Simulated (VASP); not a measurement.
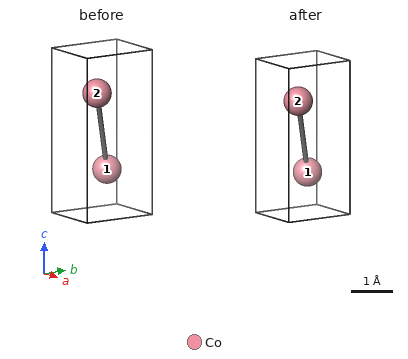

The structure of solid Co (set up in P6_3/mmc) before (left) and after (right) a relaxation, at one scale.

The picture is a ball-and-stick view of the cell of the calculation, seen slightly off an axis.

The run lets cell and atoms move.

All numbers below come from Kohn-Sham DFT of a periodic cell, PBE, VASP PAW PBE potentials, recommended (VASP).

Input
```
SYSTEM = Co
PREC = Accurate
ENCUT = 200
EDIFF = 1E-7
ISMEAR = 0
SIGMA = 0.1
LREAL = .FALSE.
LASPH = .TRUE.
NELM = 120
ALGO = Normal
ISIF = 3
LWAVE = .FALSE.
LCHARG = .FALSE.
ISPIN = 2
MAGMOM = 1.5 1.5
LORBIT = 11
LMAXMIX = 4
GGA = PE
IBRION = 2
NSW = 80
EDIFFG = -0.002
```

Command:
```bash
cat potpaw_PBE.64/Co/POTCAR > POTCAR
mpirun -np 1 vasp_std > vasp.out
```

**Describe what moved and what it gained.**

The energy falls by 1.142 eV per cell of the calculation in 9 geometry steps. All forces vanish by symmetry, so only the cell relaxes. Pressure: −117.38 GPa at the start and 0.03 GPa at the end. The atoms keep their places relative to the cell (all moves are under 0.005 Å). Cell: a = b 2.507 → 2.351 Å (−6.2 %), c 4.070 → 3.800 Å (−6.6 %). Volume −17.9 %. Some distances before and after: Co1–Co2 2.497 → 2.335 Å, Co1–Co1 2.507 → 2.351 Å. The space group stays P6_3/mmc (No. 194). At step 1 the optimiser overshot: the energy rose above the start, and the next steps came back. The volume changes by over a tenth within one run on a fixed set of plane waves, so the end point should be relaxed again from the new cell. It ran on 1 thread of Intel(R) Xeon(R) Platinum 8259CL CPU @ 2.50GHz (Skylake/Cascade Lake), with other jobs on the host.

The PBE cell relaxation behind this (2 atoms in its input) took 5.3 min of wall time on one MPI rank of Intel Xeon Platinum 8259CL (Skylake/Cascade Lake). The machine was shared with other jobs, which can slow a run.

A second look at the settings:

A setting needs another look in the VASP run above. ENCUT = 200 eV lies below the default cutoff (ENMAX) of the Co potential. An incomplete basis shows most in the stress, where it acts as a false pressure (Pulay stress), and so also in a relaxed cell. The usual choice for stresses is about 1.3 times the largest ENMAX.

So the calculation was run again with this line in the INCAR, all else as before:

```
ENCUT = 360
```

|  | first run | second run |
| --- | --- | --- |
| relaxed volume per atom (Å³) | 9.09 | 10.79 |
| relaxed length of the first cell vector (Å) | 2.351 | 2.489 |
| relaxed length of the third cell vector (Å) | 3.800 | 4.023 |
| size of the cell's net moment (μB) | 0.00 | 3.19 |

With the change the net moment rises by 3.19 μB and the relaxed volume per atom grows by 1.70 Å³ (19 %). The two runs also end with different moments, so these changes may include one of magnetic state.

Both runs used VASP 6.6.1, the later one in a build with local bug fixes that don't change this comparison. The second took 276 s on one core of an Intel Xeon Platinum 8259CL, on a shared host.
